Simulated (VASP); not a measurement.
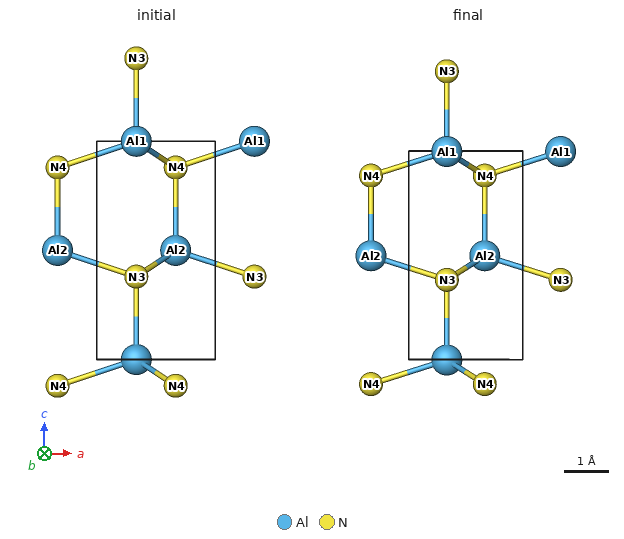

The structure of crystalline AlN (set up in P6_3mc) before (left) and after (right) a relaxation, at one scale.

The picture is a ball-and-stick view of the cell of the calculation, seen along the b axis.

The run lets cell and atoms move.

The calculation used Kohn-Sham DFT of a periodic cell, PBE, VASP PAW PBE potentials, recommended in VASP.

Input
```
SYSTEM = AlN
  PREC = Accurate
  ENCUT = 250
  EDIFF = 1E-7
  ISMEAR = 0
  SIGMA = 0.02
  LREAL = .False.
  LASPH = .True.
  NELM = 60
  ALGO = Normal
  ISIF = 3
  LWAVE = .False.
  LCHARG = .False.
  GGA = PE
  IBRION = 2
  NSW = 80
  EDIFFG = -0.002
  KPAR = 4
```

Launched with:
```bash
cat potpaw_PBE.64/Al/POTCAR potpaw_PBE.64/N/POTCAR > POTCAR
mpirun -np 4 vasp_std > vasp.out
```

Q: What changed between the two?

A: After 10 geometry steps the energy has fallen by 0.597 eV per cell of the calculation. Largest force component: 0.13 eV/Å at the start, 0.0019 eV/Å at the end. The pressure goes from −36.81 to 0.01 GPa. The largest moves relative to the cell, 0.011 Å, are those of Al1, Al2, N3 and N4. N4 goes along +c. Largest moves by element: N 0.011 Å, Al 0.011 Å. The drawn cell changes as follows: a = b 3.113 → 2.997 Å (−3.7 %), c 4.981 → 4.759 Å (−4.5 %); the volume changes by −11.4 %. Near-neighbour distances that change, for instance: Al1–N4 1.894 → 1.816 Å, Al1–N3 1.893 → 1.830 Å. The space group stays P6_3mc (No. 186). At step 1 the optimiser overshot: the energy rose above the start, and later steps came back. The volume changes by over a tenth within one run on a fixed set of plane waves, so the end point should be relaxed again from the new cell.

Time and hardware: the PBE cell relaxation behind this (4 atoms in its input) took 36 s of wall time on 4 MPI ranks of AMD EPYC 7R43 (Zen 3). The host was shared, so the time is rough.

Checking the settings:

A setting needs another look in the VASP run above. ENCUT = 250 eV lies below the default cutoff (ENMAX) of the N potential. An incomplete basis shows most in the stress, where it acts as a false pressure (Pulay stress), and so also in a relaxed cell. The usual choice for stresses is about 1.3 times the largest ENMAX.

So the calculation was run again with this line in the INCAR, all else as before:

```
ENCUT = 520
```

|  | first run | second run |
| --- | --- | --- |
| relaxed volume per atom (Å³) | 9.26 | 10.63 |
| relaxed length of the first cell vector (Å) | 2.997 | 3.129 |
| relaxed length of the third cell vector (Å) | 4.759 | 5.016 |
| gap on the k mesh (eV) | 5.07 | 4.06 |

With the change the relaxed volume per atom grows by 1.37 Å³ (15 %) and the gap falls by 1.01 eV. As far as this setting goes, the second run's values are the better ones. The other settings and the input cell are as before, and weren't tested. The table's cell vectors are those of the input file, which needn't be the axes named or drawn above.

Both runs used VASP 6.6.1, the later one in a build with local bug fixes that don't change this comparison. The second took 84 s on one core of an Intel Xeon Platinum 8375C, on a shared host.
